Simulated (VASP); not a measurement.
## ZrC: geometry relaxation (part 1 of 2)

- system: ZrC (2 atoms in the cell)
- method: Kohn-Sham DFT of a periodic cell, PBEsol, VASP PAW PBE potentials, recommended, no spin polarisation (VASP 6.6.1)

The structure derives from an entry of the Crystallography Open Database.

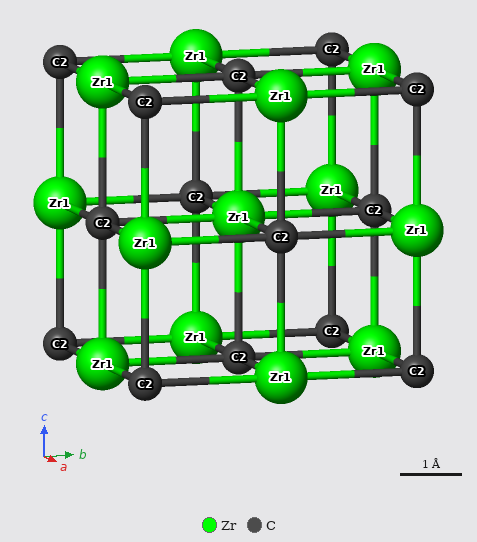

The starting structure (ball-and-stick view of the cell 4 times as large as that of the calculation, set on its symmetry axes, seen slightly off an axis; atoms are numbered from 1 in the order of the input).

**Key numbers**

```csv
quantity,value
outcome,converged
space group (tolerance 0.01 Å),Fm-3m (225)
electrons treated,16
free energy,−20.6114 eV
Fermi energy,9.998 eV
gap on the k-point mesh,none (metallic)
pressure,−0.03 GPa
final volume,24.86 Å³
largest force (length of the vector) at the end,under 0.001 eV/Å
final cell,"a = 3.276 Å, b = 3.276 Å, c = 3.276 Å, α = 60.00°, β = 60.00°, γ = 60.00°"
hardware,"1 thread of Intel Xeon (Emerald Rapids), 450 GiB of memory available, shared host"
wall time,46 s
peak memory,0.14 GiB
```

**INCAR**
```
PREC = Accurate ; ENCUT = 300
EDIFF = 1E-7 ; ISMEAR = 0
SIGMA = 0.1 ; LREAL = F
LASPH = T ; NELM = 80
ALGO = Normal ; ISIF = 3
LWAVE = F ; LCHARG = F
GGA = PS ; IBRION = 2
NSW = 90 ; EDIFFG = -0.005
```

**KPOINTS**
```
Automatic mesh
0
Gamma
  16 16 16
```

**POSCAR**
```
ZrC
1.0
    0.0000000000      2.3502110000      2.3502110000
    2.3502110000      0.0000000000      2.3502110000
    2.3502110000      2.3502110000      0.0000000000
Zr C
1 1
Direct
    0.5000000000      0.5000000000      0.5000000000
    0.0000000000      0.0000000000      0.0000000000
```

Run as:
```bash
cat potpaw_PBE.64/Zr_sv/POTCAR potpaw_PBE.64/C/POTCAR > POTCAR
mpirun -np 1 vasp_std > vasp.out
```

**OSZICAR**
```
N       E                     dE             d eps       ncg     rms          rms(c)
DAV:   1     0.606813875128E+02    0.60681E+02   -0.66239E+03  3548   0.891E+02
DAV:   2    -0.184857856333E+02   -0.79167E+02   -0.75188E+02  4120   0.256E+02
DAV:   3    -0.234846553890E+02   -0.49989E+01   -0.49623E+01  6256   0.525E+01
DAV:   4    -0.236196086338E+02   -0.13495E+00   -0.13487E+00  4180   0.592E+00
DAV:   5    -0.236213210910E+02   -0.17125E-02   -0.17123E-02  5296   0.626E-01    0.205E+01
DAV:   6    -0.207123222265E+02    0.29090E+01   -0.13247E+01  3936   0.256E+01    0.843E+00
DAV:   7    -0.205978946509E+02    0.11443E+00   -0.55671E-01  4112   0.572E+00    0.582E+00
DAV:   8    -0.205756455260E+02    0.22249E-01   -0.11720E-01  3704   0.290E+00    0.120E+00
DAV:   9    -0.205732726666E+02    0.23729E-02   -0.22778E-02  4204   0.100E+00    0.500E-01
DAV:  10    -0.205730055188E+02    0.26715E-03   -0.13682E-03  4112   0.435E-01    0.255E-01
DAV:  11    -0.205728992383E+02    0.10628E-03   -0.33627E-04  3940   0.135E-01    0.308E-02
DAV:  12    -0.205728980927E+02    0.11457E-05   -0.68488E-06  4712   0.283E-02    0.459E-03
DAV:  13    -0.205728982938E+02   -0.20109E-06   -0.17463E-06  4072   0.907E-03    0.685E-04
DAV:  14    -0.205728984098E+02   -0.11602E-06   -0.54638E-08  2096   0.203E-03    0.586E-04
DAV:  15    -0.205728983930E+02    0.16832E-07   -0.84239E-09  1928   0.645E-04
   1 F= -.20572898E+02 E0= -.20571972E+02  d E =-.205729E+02
       N       E                     dE             d eps       ncg     rms          rms(c)
DAV:   1    -0.221120927352E+02   -0.15392E+01   -0.56104E+01  3500   0.852E+01    0.190E+01
DAV:   2    -0.206162686073E+02    0.14958E+01   -0.27109E+00  3680   0.203E+01    0.545E+00
DAV:   3    -0.203854039985E+02    0.23086E+00   -0.18310E+00  4896   0.116E+01    0.249E+00
DAV:   4    -0.204240025684E+02   -0.38599E-01   -0.30744E-02  4128   0.164E+00    0.109E+00
DAV:   5    -0.204469500085E+02   -0.22947E-01   -0.42490E-02  4824   0.123E+00    0.692E-01
DAV:   6    -0.204530851848E+02   -0.61352E-02   -0.64003E-03  5680   0.499E-01    0.166E-01
DAV:   7    -0.204532196352E+02   -0.13445E-03   -0.19102E-04  3924   0.157E-01    0.452E-02
DAV:   8    -0.204532127223E+02    0.69130E-05   -0.19195E-05  5344   0.515E-02    0.788E-03
DAV:   9    -0.204532148882E+02   -0.21660E-05   -0.12758E-06  4240   0.136E-02    0.357E-03
DAV:  10    -0.204532148178E+02    0.70367E-07   -0.32785E-07  4028   0.479E-03
   2 F= -.20453215E+02 E0= -.20452568E+02  d E =0.119684E+00
       N       E                     dE             d eps       ncg     rms          rms(c)
DAV:   1    -0.212350070956E+02   -0.78179E+00   -0.23612E+01  3532   0.578E+01    0.116E+01
DAV:   2    -0.207238719250E+02    0.51114E+00   -0.19167E+00  3788   0.160E+01    0.375E+00
DAV:   3    -0.205835593507E+02    0.14031E+00   -0.58622E-01  4884   0.667E+00    0.890E-01
DAV:   4    -0.205977803359E+02   -0.14221E-01   -0.20169E-02  5320   0.953E-01    0.766E-01
DAV:   5    -0.206104645809E+02   -0.12684E-01   -0.11825E-02  5644   0.551E-01    0.104E-01
DAV:   6    -0.206112758981E+02   -0.81132E-03   -0.20926E-03  5336   0.352E-01    0.924E-02
DAV:   7    -0.206113363551E+02   -0.60457E-04   -0.38022E-05  4236   0.738E-02    0.582E-02
DAV:   8    -0.206113563453E+02   -0.19990E-04   -0.38954E-05  5268   0.605E-02    0.846E-03
DAV:   9    -0.206113569706E+02   -0.62525E-06   -0.86926E-07  4008   0.912E-03    0.332E-03
DAV:  10    -0.206113571983E+02   -0.22771E-06   -0.45389E-08  2188   0.215E-03    0.168E-03
DAV:  11    -0.206113574088E+02   -0.21048E-06   -0.30062E-08  1880   0.197E-03    0.242E-04
DAV:  12    -0.206113574399E+02   -0.31109E-07   -0.78839E-09  1876   0.792E-04
   3 F= -.20611357E+02 E0= -.20610553E+02  d E =-.384590E-01
       N       E                     dE             d eps       ncg     rms          rms(c)
DAV:   1    -0.206115035232E+02   -0.14611E-03   -0.40245E-03  3524   0.731E-01    0.150E-01
DAV:   2    -0.206114005730E+02    0.10295E-03   -0.26605E-04  3536   0.195E-01    0.442E-02
DAV:   3    -0.206113810646E+02    0.19508E-04   -0.10889E-04  4924   0.888E-02    0.156E-02
DAV:   4    -0.206113843306E+02   -0.32660E-05   -0.20836E-06  5116   0.990E-03    0.986E-03
DAV:   5    -0.206113883189E+02   -0.39884E-05   -0.44002E-06  5624   0.107E-02    0.154E-03
DAV:   6    -0.206113882557E+02    0.63248E-07   -0.26981E-08  2032   0.151E-03
   4 F= -.20611388E+02 E0= -.20610587E+02  d E =-.384899E-01
```

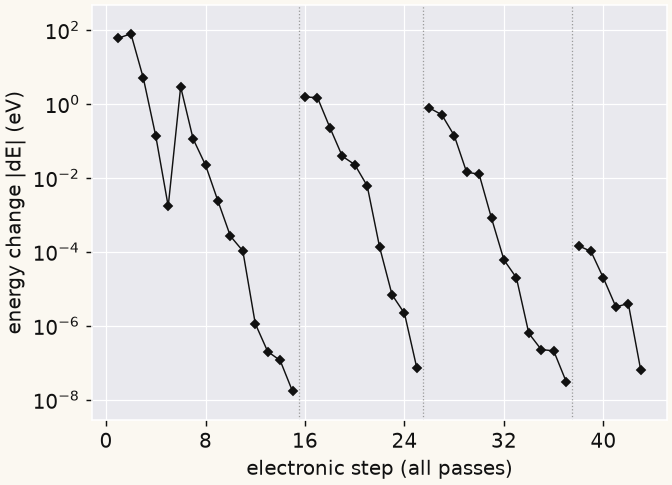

Convergence of the self-consistent field: energy change |dE| against the electronic step. Each stretch between dotted lines is the SCF of one geometry step of a relaxation. The 4 ionic steps take 6 to 15 electronic steps each. The density is held fixed in the first few steps, and dE rises again when its update begins.

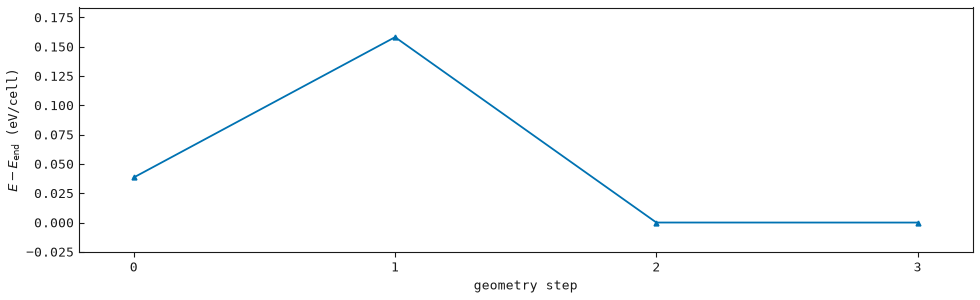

Progress of the relaxation, step by step (steps are counted from 0).

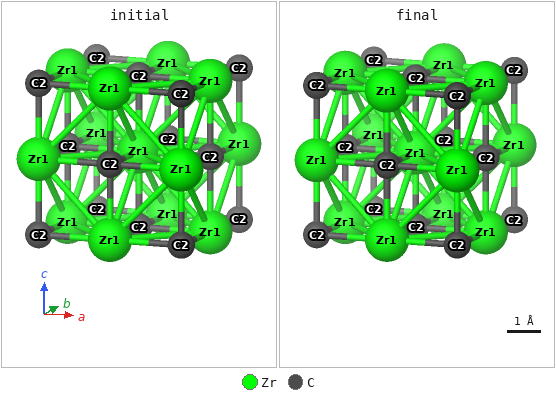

Before (left) and after (right) the relaxation, at one scale (ball-and-stick view of the cell 4 times as large as that of the calculation, set on its symmetry axes, seen slightly off an axis). The atoms keep their places relative to the cell (all moves are under 0.005 Å). Cell: a = b = c 4.700 → 4.633 Å (−1.4 %). Volume −4.3 %. Among the contacts that change: Zr1–Zr1 3.324 → 3.276 Å, Zr1–C2 2.350 → 2.316 Å. The space group stays Fm-3m (No. 225). After 3 geometry steps the energy has fallen by 38.5 meV per cell of the calculation. All forces vanish by symmetry, so only the cell relaxes. (Atoms are counted from 1 in the order of the input.)

**Parts of OUTCAR**
```
PREC = Accurate
   ENCUT = 300
   EDIFF = 1E-7
   ISMEAR = 0
   LREAL = F
   LASPH = T
   NELM = 80
   ISIF = 3
   GGA = PS
   IBRION = 2
   NSW = 90
   EDIFFG = -0.005

 ion  position               nearest neighbor table
   1  0.500  0.500  0.500-   2 2.35   2 2.35   2 2.35   2 2.35   2 2.35   2 2.35
   2  0.000  0.000  0.000-   1 2.35   1 2.35   1 2.35   1 2.35   1 2.35   1 2.35

  LATTYP: Found a face centered cubic cell.
 ALAT       =     4.7004220000

  Lattice vectors:

 A1 = (   0.0000000000,   2.3502110000,   2.3502110000)
 A2 = (   2.3502110000,   0.0000000000,   2.3502110000)
 A3 = (   2.3502110000,   2.3502110000,   0.0000000000)

Analysis of symmetry for initial positions (statically):
=====================================================================
 Subroutine PRICEL returns:
 Original cell was already a primitive cell.

 Routine SETGRP: Setting up the symmetry group for a
 face centered cubic supercell.

 Subroutine GETGRP returns: Found 48 space group operations
 (whereof 48 operations were pure point group operations)
 out of a pool of 48 trial point group operations.

The static configuration has the point symmetry O_h .

Analysis of symmetry for dynamics (positions and initial velocities):
=====================================================================
 Subroutine PRICEL returns:
 Original cell was already a primitive cell.

 Routine SETGRP: Setting up the symmetry group for a
 face centered cubic supercell.

 Subroutine GETGRP returns: Found 48 space group operations
 (whereof 48 operations were pure point group operations)
 out of a pool of 48 trial point group operations.

The dynamic configuration has the point symmetry O_h .

 Subroutine INISYM returns: Found 48 space group operations
 (whereof 48 operations are pure point group operations),
 and found     1 'primitive' translations

----------------------------------------------------------------------------------------

                                     Primitive cell

  volume of cell :      25.9627

  direct lattice vectors                    reciprocal lattice vectors
     0.000000000  2.350211000  2.350211000    -0.212746855  0.212746855  0.212746855
     2.350211000  0.000000000  2.350211000     0.212746855 -0.212746855  0.212746855
     2.350211000  2.350211000  0.000000000     0.212746855  0.212746855 -0.212746855

  length of vectors
     3.323700271  3.323700271  3.323700271     0.368488363  0.368488363  0.368488363

  position of ions in fractional coordinates (direct lattice)
     0.500000000  0.500000000  0.500000000
     0.000000000  0.000000000  0.000000000

  ion indices of the primitive-cell ions
   primitive index   ion index
                 1           1
                 2           2

----------------------------------------------------------------------------------------

 KPOINTS: Automatic mesh

Automatic generation of k-mesh.
 Grid dimensions read from file:
 generate k-points for:   16   16   16

 Generating k-lattice:

  Cartesian coordinates                     Fractional coordinates (reciprocal lattice)
    -0.013296678  0.013296678  0.013296678     0.062500000  0.000000000  0.000000000
     0.013296678 -0.013296678  0.013296678     0.000000000  0.062500000  0.000000000
     0.013296678  0.013296678 -0.013296678     0.000000000  0.000000000  0.062500000

  Length of vectors
     0.023030523  0.023030523  0.023030523

  Shift w.r.t. Gamma in fractional coordinates (k-lattice)
     0.000000000  0.000000000  0.000000000

 Subroutine IBZKPT returns following result:
 ===========================================

 Found    145 irreducible k-points:

 Following reciprocal coordinates:
            Coordinates               Weight
  0.000000  0.000000  0.000000      1.000000
  0.062500  0.000000  0.000000      8.000000
  0.125000  0.000000  0.000000      8.000000
  0.187500  0.000000  0.000000      8.000000
  0.250000  0.000000  0.000000      8.000000
  0.312500  0.000000  0.000000      8.000000
  0.375000  0.000000  0.000000      8.000000
  0.437500  0.000000  0.000000      8.000000
  0.500000  0.000000  0.000000      4.000000
  0.062500  0.062500  0.000000      6.000000
  0.125000  0.062500  0.000000     24.000000
  0.187500  0.062500  0.000000     24.000000
  0.250000  0.062500  0.000000     24.000000
  0.312500  0.062500  0.000000     24.000000
  0.375000  0.062500  0.000000     24.000000
  0.437500  0.062500  0.000000     24.000000
  0.500000  0.062500  0.000000     24.000000
 -0.437500  0.062500  0.000000     24.000000
 -0.375000  0.062500  0.000000     24.000000
 -0.312500  0.062500  0.000000     24.000000
 -0.250000  0.062500  0.000000     24.000000
 -0.187500  0.062500  0.000000     24.000000
 -0.125000  0.062500  0.000000     24.000000
 -0.062500  0.062500  0.000000     12.000000
 [... further k-points ...]
   k-points           NKPTS =    145   k-points in BZ     NKDIM =    145   number of bands    NBANDS=     12
   number of dos      NEDOS =    301   number of ions     NIONS =      2
   total plane-waves  NPLWV =   8000
   dimension x,y,z NGX =    20 NGY =   20 NGZ =   20
   dimension x,y,z NGXF=    40 NGYF=   40 NGZF=   40
   ions per type =               1   1
   NGX,Y,Z   is equivalent  to a cutoff of  10.00, 10.00, 10.00 a.u.
   NGXF,Y,Z  is equivalent  to a cutoff of  20.01, 20.01, 20.01 a.u.
 SYSTEM =  unknown system
   PREC   = accura    normal or accurate (medium, high low for compatibility)
   ISTART =      0    job   : 0-new  1-cont  2-samecut
   ICHARG =      2    charge: 1-file 2-atom 10-const
   ISPIN  =      1    spin polarized calculation?
   LNONCOLLINEAR =      F non collinear calculations
   LSORBIT =      F    spin-orbit coupling
   LASPH  =      T    aspherical Exc in radial PAW
   ENCUT  =  300.0 eV  22.05 Ry    4.70 a.u.   4.69  4.69  4.69*2*pi/ulx,y,z
   NELM   =     80;   NELMIN=  2; NELMDL= -5     # of ELM steps
   EDIFF  = 0.1E-06   stopping-criterion for ELM
   LREAL  =      F    real-space projection
   EDIFFG = -.5E-02   stopping-criterion for IOM
   NSW    =     90    number of steps for IOM
   IBRION =      2    ionic relax: 0-MD 1-quasi-New 2-CG
   NFREE  =      1    steps in history (QN), initial steepest desc. (CG)
   ISIF   =      3    stress and relaxation
   ISYM   =      2    0-nonsym 1-usesym 2-fastsym
   POTIM  = 0.5000    time-step for ionic-motion
   TEBEG  =    0.0;   TEEND  =   0.0 temperature during run
   PSTRESS=    0.0 pullay stress
   NELECT =      16.0000    total number of electrons
   NUPDOWN=      -1.0000    fix difference up-down
   EMIN   =  10.00;   EMAX   =-10.00  energy-range for DOS
   EFERMI =   0.00;   METHOD = LEGACY
   ISMEAR =     0;   SIGMA  =   0.10  broadening in eV -4-tet -1-fermi 0-gaus
   EFERMI_NEDOS =   21; number of points for ismear=-14 and -15
   IALGO  =     38    algorithm
   IMIX   =      4    mixing-type and parameters
     AMIX     =   0.40;   BMIX     =  1.00
     AMIX_MAG =   1.60;   BMIX_MAG =  1.00
  volume/ion in A,a.u.               =      12.98        87.60
  Fermi-wavevector in a.u.,A,eV,Ry     =   1.393150  2.632672 26.407109  1.940868
  Thomas-Fermi vector in A             =   2.516824
   LORBIT       =      0    0 simple, 1 ext, 2 COOP (PROOUT), +10 PAW based schemes
   GGA     = PS    functional components
   LHFCALC =     F    Hartree Fock is set to
   AEXX    =    0.0000 exact exchange contribution
   IVDW    =     0    specifies the selected vdW correction
   LEPSILON=     F    determine dielectric tensor
   LRPA    =     F    only Hartree local field effects (RPA)
 conjugate gradient relaxation of ions
 non-spin polarized calculation
 Gauss-broadening in eV      SIGMA  =   0.10
  energy-cutoff  :      300.00
  volume of cell :       25.96
 maximum number of plane-waves:       331
   NGX =  9   NGY =  9   NGZ =  9

--------------------------------------- Ionic step        1  -------------------------------------------

 number of electron      16.0000001 magnetization

 Free energy of the ion-electron system (eV)
  ---------------------------------------------------
  ext. energy  EPLUGINS =         0.00000000
  ---------------------------------------------------
  free energy    TOTEN  =       -20.57289839 eV

  energy without entropy =      -20.57104496  energy(sigma->0) =      -20.57197168

------------------------ aborting loop because EDIFF is reached ----------------------------------------
```

(Continued in part 2 of 2.)

A closer look at the VASP input:

There is a fault in the input of the VASP run above. ENCUT = 300 eV lies below the default cutoff (ENMAX) of the C potential. An incomplete basis shows most in the stress, where it acts as a false pressure (Pulay stress), and so also in a relaxed cell. The usual choice for stresses is about 1.3 times the largest ENMAX.

The run was repeated with this line in the INCAR, and nothing else changed:

```
ENCUT = 520
```

|  | first run | second run |
| --- | --- | --- |
| relaxed volume per atom (Å³) | 12.43 | 12.74 |
| relaxed length of the first cell vector (Å) | 3.276 | 3.303 |

With the change the relaxed volume per atom grows by 0.31 Å³ (2.5 %). As far as this setting goes, the second run's values are the better ones. The other settings and the input cell are as before, and weren't tested.

Both runs used VASP 6.6.1, the later one in a build with local bug fixes that don't change this comparison. The second took 74 s on one core of an Intel Xeon Platinum 8259CL, on a shared host.
